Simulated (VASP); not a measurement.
# Run report: ZnCd3Se3S, geometry relaxation (part 4 of 4)

The same run, continued: ZnCd3Se3S (P1, 8 atoms in the cell); Kohn-Sham DFT of a periodic cell, PBE, VASP PAW PBE potentials, recommended, no spin polarisation (VASP 6.6.1); cutoff 520 eV, 3×3×3 k-mesh, Gaussian smearing of 0.05 eV. The structure was built on a prototype by a generator; it need not be a known phase.

Geometry of the input (Å; fractional positions):
```
4.2964  2.4756  3.4975
-4.1511  2.3910  3.3788
-0.0006  -4.9695  3.5113
Zn 0.9899  0.9881  0.9949
Cd 0.5121  0.9926  0.5116
Cd 0.9900  0.5025  0.5164
Cd 0.5001  0.5231  0.0087
Se 0.2362  0.7610  0.2423
Se 0.7565  0.2464  0.2384
Se 0.2271  0.2353  0.7574
S  0.7677  0.7557  0.7588
```

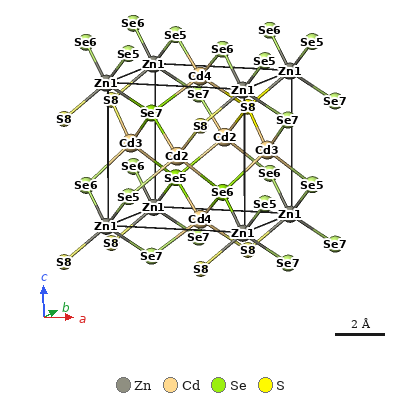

**Figure 1.** The geometry at step 11, counting from 0 (ball-and-stick view of the cell of the calculation, seen slightly off an axis; neighbours outside the cell are drawn fainter; atoms are numbered from 1 in the order of the input).

## Trajectory as extended XYZ, continued
```
8
Lattice="4.2734 2.4616 3.4704 -4.2510 2.4534 3.4512 0.0032 -4.9289 3.4701" Properties=species:S:1:pos:R:3:forces:R:3 step=9 energy=-23.08676
Zn    0.0131   -0.0334   10.3182    0.0019  -0.0051  -0.0243
Cd   -2.0601    1.1834    6.9760   -0.0119  -0.0280  -0.0240
Cd    2.1168    1.1636    6.9472   -0.0249   0.0075   0.0042
Cd   -0.0435    2.4848    3.5007    0.0255   0.0064   0.0164
Se   -2.2595    1.2446    4.2955    0.0136   0.0057   0.0053
Se    2.2222    1.2830    4.2745   -0.0019  -0.0069   0.0363
Se    0.0099   -2.6122    4.2988   -0.0062   0.0076  -0.0224
S     0.0193   -0.0328    7.9222    0.0038   0.0130   0.0086
8
Lattice="4.2678 2.4572 3.4676 -4.2625 2.4578 3.4631 0.0023 -4.9176 3.4667" Properties=species:S:1:pos:R:3:forces:R:3 step=10 energy=-23.08673
Zn   -0.0048   -0.0191   10.3222   -0.0035  -0.0333  -0.0203
Cd   -2.0755    1.1939    6.9814   -0.0180  -0.0707  -0.0108
Cd    2.1054    1.1697    6.9482   -0.0358  -0.0023   0.0118
Cd   -0.0471   -2.4323    6.9710    0.0191   0.0005   0.0173
Se   -2.2672    1.2501    4.3035    0.0077   0.0174  -0.0007
Se    2.2142    1.2793    4.2783    0.0108   0.0339   0.0254
Se    0.0005   -2.6067    4.2993    0.0283   0.0244  -0.0228
S     0.0063   -0.0258    7.9280   -0.0086   0.0301   0.0001
8
Lattice="4.2711 2.4598 3.4693 -4.2557 2.4552 3.4561 0.0028 -4.9243 3.4687" Properties=species:S:1:pos:R:3:forces:R:3 step=11 energy=-23.08689
Zn    0.0057   -0.0275   10.3199   -0.0012  -0.0127  -0.0247
Cd   -2.0664    1.1877    6.9782   -0.0178  -0.0388  -0.0256
Cd    2.1121    1.1661    6.9476   -0.0290   0.0089   0.0074
Cd   -0.0459    2.4851    3.5022    0.0323   0.0036   0.0135
Se   -2.2627    1.2468    4.2988    0.0110   0.0056   0.0052
Se    2.2189    1.2815    4.2761   -0.0020   0.0095   0.0372
Se    0.0060   -2.6099    4.2990    0.0073   0.0088  -0.0228
S     0.0140   -0.0299    7.9246   -0.0005   0.0151   0.0099
8
Lattice="4.2654 2.4615 3.4677 -4.2562 2.4614 3.4591 0.0035 -4.9231 3.4630" Properties=species:S:1:pos:R:3:forces:R:3 step=12 energy=-23.08748
Zn    0.0001   -0.0187   10.3133   -0.0013  -0.0108  -0.0033
Cd   -2.0710    1.1931    6.9748   -0.0069  -0.0138  -0.0029
Cd    2.1045    1.1728    6.9451   -0.0182   0.0122   0.0164
Cd   -0.0460    2.4894    3.5036    0.0142   0.0096   0.0048
Se   -2.2627    1.2527    4.2998    0.0046   0.0055  -0.0097
Se    2.2143    1.2842    4.2780    0.0138  -0.0134   0.0122
Se    0.0044   -2.6074    4.2935    0.0016   0.0007  -0.0182
S     0.0099   -0.0223    7.9225   -0.0078   0.0099   0.0007
```

## Results in brief

```tsv
quantity	value
outcome	converged
space group (tolerance 0.01 Å)	P1 (1)
electrons treated	72
free energy	−23.0875 eV
gap on the k-point mesh	0.69 eV
pressure	0.00 GPa
final volume	217.94 Å³
largest force (length of the vector) at the end	0.027 eV/Å
final cell	a = 6.023 Å, b = 6.012 Å, c = 6.019 Å, α = 90.24°, β = 90.15°, γ = 90.16°
hardware	1 thread of AMD EPYC (Zen 5), 176 GiB of memory available, shared host
wall time	5.3 min
peak memory	0.24 GiB
```

A closer look at the VASP input:

There is a warning in the output of the VASP run above:

```
You have a (more or less) 'small supercell' and for smaller cells
it is recommended to use the reciprocal-space projection scheme!
The real-space optimization is not efficient for small cells and it
is also less accurate ...
Therefore, set LREAL=.FALSE. in the INCAR file.
```

LREAL = Auto evaluates the projectors on a real-space grid. That approximation is meant to save time in large cells, and LREAL = .FALSE. avoids its error.

So the calculation was run again with this line in the INCAR, all else as before:

```
LREAL = .FALSE.
```

The warning no longer appears.

|  | first run | second run |
| --- | --- | --- |
| energy per atom, σ → 0 (eV) | -2.8859 | -2.8860 |
| relaxed volume per atom (Å³) | 27.24 | 27.25 |
| relaxed length of the first cell vector (Å) | 6.023 | 6.019 |
| relaxed length of the second cell vector (Å) | 6.012 | 6.019 |
| relaxed length of the third cell vector (Å) | 6.019 | 6.018 |
| gap on the k mesh (eV) | 0.69 | 0.69 |

Here the values hardly move, which could only be known by checking.

Both runs used VASP 6.6.1, the later one in a build with local bug fixes. The second took 8.8 min on one core of an Intel Xeon Platinum 8259CL, on a shared host.

The calculation was started with:

```sh
cat potpaw_PBE.64/Zn/POTCAR potpaw_PBE.64/Cd/POTCAR potpaw_PBE.64/Se/POTCAR potpaw_PBE.64/S/POTCAR > POTCAR
mpirun -np 1 vasp_std > vasp.out
```
